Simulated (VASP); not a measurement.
**Re: geometry relaxation (part 4 of 4)**

Continued. System: Re (slab, 5 atoms in the cell). Method: Kohn-Sham DFT of a periodic cell, PBE with D4, VASP PAW PBE potentials, recommended, no spin polarisation (VASP 6.6.1); cutoff 520 eV, 8×8×1 k-mesh, fermi-dirac of 0.05 eV. The structure derives from an entry of the Crystallography Open Database. It belongs to a series of runs on one base structure; here: dispersion = D4; the (1 1 1) slab of Re, cut from the database cell, not relaxed.

Geometry of the input (Å; fractional positions):
```
2.7931  -0.0000  0.0000
-1.3965  2.4189  -0.0000
0.0000  0.0000  24.1221
Re 0.6667  0.3333  0.3109
Re 0.3333  0.6667  0.4055
Re 0.0000  0.0000  0.5000
Re 0.6667  0.3333  0.5945
Re 0.3333  0.6667  0.6891
```

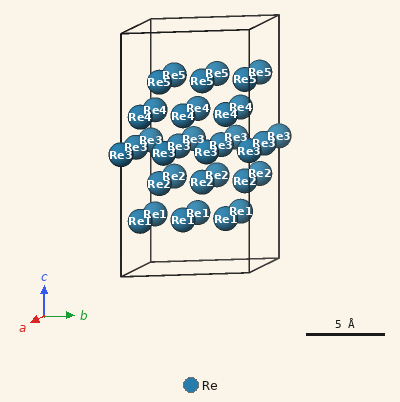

*The geometry at step 6, counting from 0 (spheres-only view of the 2 × 3 repeat of the cell, with the vacuum cut short, seen slightly off an axis; atoms are numbered from 1 in the order of the input).*

## Parts of OUTCAR, continued
```
  FORCE on cell =-STRESS in cart. coord.  units (eV):
  Direction    XX          YY          ZZ          XY          YZ          ZX
  --------------------------------------------------------------------------------------
  -------------------------------------------------------------------------------------
  Total      -9.98543    -9.98543    -3.75881    -0.00000     0.00000    -0.00000
  in kB     -98.16732   -98.16732   -36.95303    -0.00000     0.00000    -0.00000
  external pressure =      -77.76 kB  Pullay stress =        0.00 kB

 VOLUME and BASIS-vectors are now :
 -----------------------------------------------------------------------------
  energy-cutoff  :      520.00
  volume of cell :      162.97
      direct lattice vectors                 reciprocal lattice vectors
     2.793071786  0.000000000  0.000000000     0.358028750  0.206707995  0.000000000
    -1.396535893  2.418871121  0.000000000     0.000000000  0.413415990  0.000000000
     0.000000000  0.000000000 24.122134253     0.000000000  0.000000000  0.041455702

 POSITION                                       TOTAL-FORCE (eV/Angst)
 -----------------------------------------------------------------------------------
      1.39654      0.80629      7.50000        -0.000000      0.000000      1.538045
     -0.00000      1.61258      9.78053         0.000000     -0.000000     -1.512234
      0.00000      0.00000     11.99830         0.000000     -0.000000      0.021527
      1.39654      0.80629     14.28674         0.000000     -0.000000     -0.031833
     -0.00000      1.61258     16.38561         0.000000      0.000000     -0.015505
 -----------------------------------------------------------------------------------
    total drift:                                0.000000     -0.000000     -0.002814

  FREE ENERGIE OF THE ION-ELECTRON SYSTEM (eV)
  ---------------------------------------------------
  free  energy   TOTEN  =       -62.2614271461 eV

  energy  without entropy=      -62.2158993300  energy(sigma->0) =      -62.23866324

--------------------------------------- Ionic step       12  -------------------------------------------

 number of electron      34.9999998 magnetization

 dipolmoment           0.000000      0.000000     -0.003806 electrons x Angstroem

 Free energy of the ion-electron system (eV)
  ---------------------------------------------------
  ext. energy  EPLUGINS =         0.00000000
  ---------------------------------------------------
  free energy    TOTEN  =       -59.45596050 eV

  energy without entropy =      -59.41046135  energy(sigma->0) =      -59.43321093

 E-fermi :   0.9291     XC(G=0):  -7.1460

 val. band max:        0.8920051578   @ k =   0.1250   0.1250   0.0000
 cond. band min:       0.9767517823   @ k =   0.3750  -0.0000   0.0000
 fundamental gap:      0.0847466245
 Fermi energy:         0.9291175152

 k-point     1 :       0.0000    0.0000    0.0000
  band No.  band energies     occupation
      1      -8.6845      2.00000
      2      -7.6516      2.00000
      3      -6.3863      2.00000
      4      -5.6855      2.00000
      5      -5.6549      2.00000
      6      -1.5927      2.00000
      7      -1.1710      2.00000
      8      -1.1185      2.00000
      9      -1.1185      2.00000
     10      -0.9222      2.00000
     11      -0.9222      2.00000
     12      -0.8156      2.00000
     13      -0.7845      2.00000
     14      -0.7845      2.00000
     15      -0.5142      2.00000
     16      -0.3901      2.00000
     17      -0.3901      2.00000
     18      -0.2294      2.00000
     19      -0.2294      2.00000
     20       0.8321      1.74879
     21       1.5385      0.00001

 k-point     2 :       0.1250    0.0000    0.0000
  band No.  band energies     occupation
      1      -8.0953      2.00000
      2      -7.0876      2.00000
      3      -5.8196      2.00000
      4      -5.1072      2.00000
      5      -5.0566      2.00000
      6      -2.2016      2.00000
      7      -1.8239      2.00000
      8      -1.6877      2.00000
      9      -1.5114      2.00000
     10      -1.1684      2.00000
     11      -0.8414      2.00000
     12      -0.6644      2.00000
     13      -0.5864      2.00000
     14      -0.5364      2.00000
     15      -0.3829      2.00000
     16      -0.2750      2.00000
     17      -0.1297      2.00000
     18      -0.0259      2.00000
     19       0.2562      2.00000
     20       0.2844      1.99999
     21       0.6432      1.99345

 k-point     3 :       0.2500    0.0000    0.0000
  band No.  band energies     occupation
      1      -6.6570      2.00000
      2      -5.8505      2.00000
      3      -4.8669      2.00000
      4      -4.2234      2.00000
      5      -3.8284      2.00000
      6      -3.3322      2.00000
      7      -2.7814      2.00000
      8      -2.3860      2.00000
      9      -2.1063      2.00000
     10      -1.5138      2.00000
     11      -1.0557      2.00000
     12      -0.9181      2.00000
     13      -0.7311      2.00000
     14      -0.4756      2.00000
     15      -0.4177      2.00000
     16      -0.1625      2.00000
     17       0.1610      2.00000
     18       0.6722      1.98834
     19       1.0021      0.37682
     20       1.1151      0.04736
     21       1.4771      0.00003

 k-point     4 :       0.3750   -0.0000    0.0000
  band No.  band energies     occupation
      1      -5.6027      2.00000
      2      -5.2654      2.00000
      3      -4.9347      2.00000
      4      -4.4138      2.00000
      5      -4.2453      2.00000
      6      -3.9084      2.00000
      7      -3.5161      2.00000
      8      -2.5346      2.00000
      9      -1.7242      2.00000
     10      -1.0313      2.00000
     11      -0.9407      2.00000
     12      -0.8528      2.00000
     13      -0.7400      2.00000
     14      -0.0491      2.00000
     15       0.0659      2.00000
     16       0.5860      1.99791
     17       0.9768      0.55669
     18       1.2831      0.00168
     19       2.6141      0.00000
     20       2.6407      0.00000
     21       3.0753      0.00000

 k-point     5 :       0.5000    0.0000    0.0000
  band No.  band energies     occupation
      1      -5.5142      2.00000
      2      -5.4387      2.00000
      3      -4.9139      2.00000
      4      -4.6261      2.00000
      5      -4.5157      2.00000
      6      -4.1075      2.00000
      7      -3.8236      2.00000
      8      -2.6849      2.00000
      9      -1.7116      2.00000
     10      -1.1346      2.00000
     11      -1.0375      2.00000
     12      -0.6596      2.00000
     13      -0.2308      2.00000
     14      -0.1762      2.00000
     15       0.8520      1.64750
     16       1.2913      0.00143
     17       1.7863      0.00000
     18       2.3981      0.00000
     19       3.0170      0.00000
     20       3.6532      0.00000
     21       4.2077      0.00000

 [... the levels of 4 k-points are left out ...]

 k-point    10 :       0.3750    0.2500    0.0000
  band No.  band energies     occupation
      1      -4.3523      2.00000
      2      -4.0765      2.00000
      3      -3.7291      2.00000
      4      -3.5261      2.00000
      5      -3.4287      2.00000
      6      -3.1264      2.00000
      7      -2.8876      2.00000
      8      -2.7649      2.00000
      9      -2.4847      2.00000
     10      -1.8938      2.00000
     11      -1.4280      2.00000
     12      -1.2172      2.00000
     13      -0.8094      2.00000
     14      -0.6013      2.00000
     15      -0.1901      2.00000
     16      -0.0435      2.00000
     17       0.7021      1.97889
     18       1.2215      0.00576
     19       1.8316      0.00000
     20       2.3193      0.00000
     21       2.8170      0.00000

------------------------ aborting loop because EDIFF is reached ----------------------------------------

 vacuum level on the upper side and lower side of the slab       (xc-potential included)        -0.066         0.017

  DFT-D4 for vdW energy calculation

  Edisp (eV):   -2.80556

  FORCE on cell =-STRESS in cart. coord.  units (eV):
  Direction    XX          YY          ZZ          XY          YZ          ZX
  --------------------------------------------------------------------------------------
  -------------------------------------------------------------------------------------
  Total      -9.96646    -9.96646    -3.69520    -0.00000     0.00000    -0.00000
  in kB     -97.98084   -97.98084   -36.32773    -0.00000     0.00000    -0.00000
  external pressure =      -77.43 kB  Pullay stress =        0.00 kB

 VOLUME and BASIS-vectors are now :
 -----------------------------------------------------------------------------
  energy-cutoff  :      520.00
  volume of cell :      162.97
      direct lattice vectors                 reciprocal lattice vectors
     2.793071786  0.000000000  0.000000000     0.358028750  0.206707995  0.000000000
    -1.396535893  2.418871121  0.000000000     0.000000000  0.413415990  0.000000000
     0.000000000  0.000000000 24.122134253     0.000000000  0.000000000  0.041455702

 POSITION                                       TOTAL-FORCE (eV/Angst)
 -----------------------------------------------------------------------------------
      1.39654      0.80629      7.50000        -0.000000      0.000000      1.537267
     -0.00000      1.61258      9.78053         0.000000     -0.000000     -1.514111
      0.00000      0.00000     11.99963        -0.000000     -0.000000     -0.007368
      1.39654      0.80629     14.28418         0.000000     -0.000000     -0.011552
     -0.00000      1.61258     16.38275         0.000000     -0.000000     -0.004237
 -----------------------------------------------------------------------------------
    total drift:                               -0.000000      0.000000      0.002340

  FREE ENERGIE OF THE ION-ELECTRON SYSTEM (eV)
  ---------------------------------------------------
  free  energy   TOTEN  =       -62.2615201243 eV

  energy  without entropy=      -62.2160209791  energy(sigma->0) =      -62.23877055

 reached required accuracy - stopping structural energy minimisation

 vacuum level on the upper side and lower side of the slab         6.019         6.102
```

## CONTCAR
```
Re
   1.00000000000000
     2.7930717857000000    0.0000000000000000    0.0000000000000000
    -1.3965358928000000    2.4188711210000000    0.0000000000000000
     0.0000000000000000    0.0000000000000000   24.1221342531999987
  Re
     5
Selective dynamics
Direct
     0.6666666667000030    0.3333333332999970    0.3109177620999972   F   F   F
     0.3333333332999970    0.6666666667000030    0.4054588811000031   F   F   F
     0.0000000000000000    0.0000000000000000    0.4974528868357011   T   T   T
     0.6666666667000030    0.3333333332999970    0.5921605521932818   T   T   T
     0.3333333332999970    0.6666666667000030    0.6791582607442701   T   T   T

  0.00000000E+00  0.00000000E+00  0.00000000E+00
  0.00000000E+00  0.00000000E+00  0.00000000E+00
  0.00000000E+00  0.00000000E+00  0.00000000E+00
  0.00000000E+00  0.00000000E+00  0.00000000E+00
  0.00000000E+00  0.00000000E+00  0.00000000E+00
```

## Trajectory as extended XYZ (Å, eV, eV/Å), 12 frames, from step=0 to step=11
```
5
Lattice="2.7931 0.0000 0.0000 -1.3965 2.4189 0.0000 0.0000 0.0000 24.1221" Properties=species:S:1:pos:R:3:forces:R:3 step=0 energy=-62.06645
Re    1.3965    0.8063    7.5000    0.0000   0.0000   1.7119
Re    0.0000    1.6126    9.7805    0.0000   0.0000  -1.1864
Re    0.0000    0.0000   12.0611    0.0000   0.0000  -0.0023
Re    1.3965    0.8063   14.3416    0.0000   0.0000   1.1904
Re    0.0000    1.6126   16.6221    0.0000   0.0000  -1.7136
5
Lattice="2.7931 0.0000 0.0000 -1.3965 2.4189 0.0000 0.0000 0.0000 24.1221" Properties=species:S:1:pos:R:3:forces:R:3 step=1 energy=-62.20734
Re    1.3965    0.8063    7.5000    0.0000   0.0000   1.7005
Re    0.0000    1.6126    9.7805    0.0000   0.0000  -1.0372
Re    1.3965    2.4189   12.0610    0.0000   0.0000  -0.0251
Re    1.3965    0.8063   14.3990    0.0000   0.0000   0.0012
Re    0.0000    1.6126   16.5395    0.0000   0.0000  -0.6395
5
Lattice="2.7931 0.0000 0.0000 -1.3965 2.4189 0.0000 0.0000 0.0000 24.1221" Properties=species:S:1:pos:R:3:forces:R:3 step=2 energy=-62.21343
Re    1.3965    0.8063    7.5000    0.0000   0.0000   1.7030
Re    0.0000    1.6126    9.7805    0.0000   0.0000  -1.0079
Re    0.0000    0.0000   12.0609    0.0000   0.0000  -0.0321
Re    1.3965    0.8063   14.4124    0.0000   0.0000  -0.3985
Re    0.0000    1.6126   16.5202    0.0000   0.0000  -0.2646
5
Lattice="2.7931 0.0000 0.0000 -1.3965 2.4189 0.0000 0.0000 0.0000 24.1221" Properties=species:S:1:pos:R:3:forces:R:3 step=3 energy=-62.22422
Re    1.3965    0.8063    7.5000    0.0000   0.0000   1.6969
Re    0.0000    1.6126    9.7805    0.0000   0.0000  -1.0539
Re   -1.3965    2.4189   12.0593    0.0000   0.0000  -0.0784
Re    1.3965    0.8063   14.3958    0.0000   0.0000  -0.3489
Re    0.0000    1.6126   16.5018    0.0000   0.0000  -0.2157
5
Lattice="2.7931 0.0000 0.0000 -1.3965 2.4189 0.0000 0.0000 0.0000 24.1221" Properties=species:S:1:pos:R:3:forces:R:3 step=4 energy=-62.24583
Re    1.3965    0.8063    7.5000    0.0000   0.0000   1.6659
Re    0.0000    1.6126    9.7805    0.0000   0.0000  -1.1793
Re    0.0000    0.0000   12.0545    0.0000   0.0000  -0.2588
Re    1.3965    0.8063   14.3465    0.0000   0.0000  -0.1672
Re    0.0000    1.6126   16.4476    0.0000   0.0000  -0.0606
5
Lattice="2.7931 0.0000 0.0000 -1.3965 2.4189 0.0000 0.0000 0.0000 24.1221" Properties=species:S:1:pos:R:3:forces:R:3 step=5 energy=-62.23313
Re    1.3965    0.8063    7.5000    0.0000   0.0000   1.6127
Re    0.0000    1.6126    9.7805    0.0000   0.0000  -1.4397
Re   -1.3965    2.4189   12.0449    0.0000   0.0000  -0.7888
Re    1.3965    0.8063   14.2480    0.0000   0.0000   0.3234
Re    0.0000    1.6126   16.3391    0.0000   0.0000   0.2924
5
Lattice="2.7931 0.0000 0.0000 -1.3965 2.4189 0.0000 0.0000 0.0000 24.1221" Properties=species:S:1:pos:R:3:forces:R:3 step=6 energy=-62.25057
Re    1.3965    0.8063    7.5000    0.0000   0.0000   1.6527
Re    0.0000    1.6126    9.7805    0.0000   0.0000  -1.2614
Re    0.0000    0.0000   12.0515    0.0000   0.0000  -0.3937
Re    1.3965    0.8063   14.3156    0.0000   0.0000  -0.0379
Re    0.0000    1.6126   16.4136    0.0000   0.0000   0.0403
5
Lattice="2.7931 0.0000 0.0000 -1.3965 2.4189 0.0000 0.0000 0.0000 24.1221" Properties=species:S:1:pos:R:3:forces:R:3 step=7 energy=-62.26036
Re    1.3965    0.8063    7.5000    0.0000   0.0000   1.5704
Re    0.0000    1.6126    9.7805    0.0000   0.0000  -1.4363
Re   -1.3965    2.4189   12.0137    0.0000   0.0000  -0.1023
Re    1.3965    0.8063   14.2937    0.0000   0.0000   0.0299
Re    0.0000    1.6126   16.3969    0.0000   0.0000  -0.0618
5
Lattice="2.7931 0.0000 0.0000 -1.3965 2.4189 0.0000 0.0000 0.0000 24.1221" Properties=species:S:1:pos:R:3:forces:R:3 step=8 energy=-62.26116
Re    1.3965    0.8063    7.5000    0.0000   0.0000   1.5450
Re    0.0000    1.6126    9.7805    0.0000   0.0000  -1.5102
Re    0.0000    0.0000   12.0003    0.0000   0.0000   0.0093
Re    1.3965    0.8063   14.2859    0.0000   0.0000   0.0479
Re    0.0000    1.6126   16.3910    0.0000   0.0000  -0.0921
5
Lattice="2.7931 0.0000 0.0000 -1.3965 2.4189 0.0000 0.0000 0.0000 24.1221" Properties=species:S:1:pos:R:3:forces:R:3 step=9 energy=-62.26111
Re    1.3965    0.8063    7.5000    0.0000   0.0000   1.5286
Re    0.0000    1.6126    9.7805    0.0000   0.0000  -1.5174
Re    0.0000    0.0000   11.9961    0.0000   0.0000   0.0363
Re    1.3965    0.8063   14.2876    0.0000   0.0000  -0.1223
Re    0.0000    1.6126   16.3798    0.0000   0.0000   0.0748
5
Lattice="2.7931 0.0000 0.0000 -1.3965 2.4189 0.0000 0.0000 0.0000 24.1221" Properties=species:S:1:pos:R:3:forces:R:3 step=10 energy=-62.26143
Re    1.3965    0.8063    7.5000    0.0000   0.0000   1.5380
Re    0.0000    1.6126    9.7805    0.0000   0.0000  -1.5122
Re    0.0000    0.0000   11.9983    0.0000   0.0000   0.0215
Re    1.3965    0.8063   14.2867    0.0000   0.0000  -0.0318
Re    0.0000    1.6126   16.3856    0.0000   0.0000  -0.0155
5
Lattice="2.7931 0.0000 0.0000 -1.3965 2.4189 0.0000 0.0000 0.0000 24.1221" Properties=species:S:1:pos:R:3:forces:R:3 step=11 energy=-62.26152
Re    1.3965    0.8063    7.5000    0.0000   0.0000   1.5373
Re    0.0000    1.6126    9.7805    0.0000   0.0000  -1.5141
Re    0.0000    0.0000   11.9996    0.0000   0.0000  -0.0074
Re    1.3965    0.8063   14.2842    0.0000   0.0000  -0.0116
Re    0.0000    1.6126   16.3827    0.0000   0.0000  -0.0042
```

## Results in brief

```csv
quantity,value
outcome,converged
electrons treated,35
free energy,−62.2615 eV
dispersion energy,−2.8056 eV
Fermi energy,0.929 eV
gap on the k-point mesh,none (metallic)
final volume,162.97 Å³
"largest force (length of the vector) at the end, held atoms and coordinates included",1.537 eV/Å
hardware,"1 thread of Intel Xeon (Sapphire Rapids), 64 GiB of memory available, shared host"
wall time,11 min
peak memory,0.32 GiB
```

## Notes

Spin–orbit coupling is left out, which matters for Re.

A second look at the settings:

There is a warning in the output of the VASP run above:

```
Your highest band is occupied at some k-points! Unless you are
performing a calculation for an insulator or semiconductor, without
unoccupied bands, you have included TOO FEW BANDS!! Please increase
the parameter NBANDS in file INCAR to ensure that the highest band
is unoccupied at all k-points. It is always recommended to include
a few unoccupied bands to accelerate the convergence of
molecular-dynamics runs (even for insulators or semiconductors),
since the presence of unoccupied bands improves wavefunction
prediction and helps to suppress 'band-crossings'.
```

With 21 bands the highest one wasn't always empty. A run without an empty band can't tell whether further states should be occupied, and if they should, its results are off.

The run was repeated with this line in the INCAR, all else as before:

```
NBANDS = 30
```

The warning no longer appears.

|  | first run | second run |
| --- | --- | --- |
| energy per atom, σ → 0 (eV) | -12.4478 | -12.4478 |
| pressure (GPa) | -7.74 | -7.71 |

Here the values hardly move, which could only be known by checking.

Both runs used VASP 6.6.1, the later one in a build with local bug fixes. The second took 11 min on one core of an Intel Xeon 6975P-C, on a shared host.

The calculation was started with:

```sh
cat potpaw_PBE.64/Re/POTCAR > POTCAR
mpirun -np 1 vasp_std > vasp.out
```
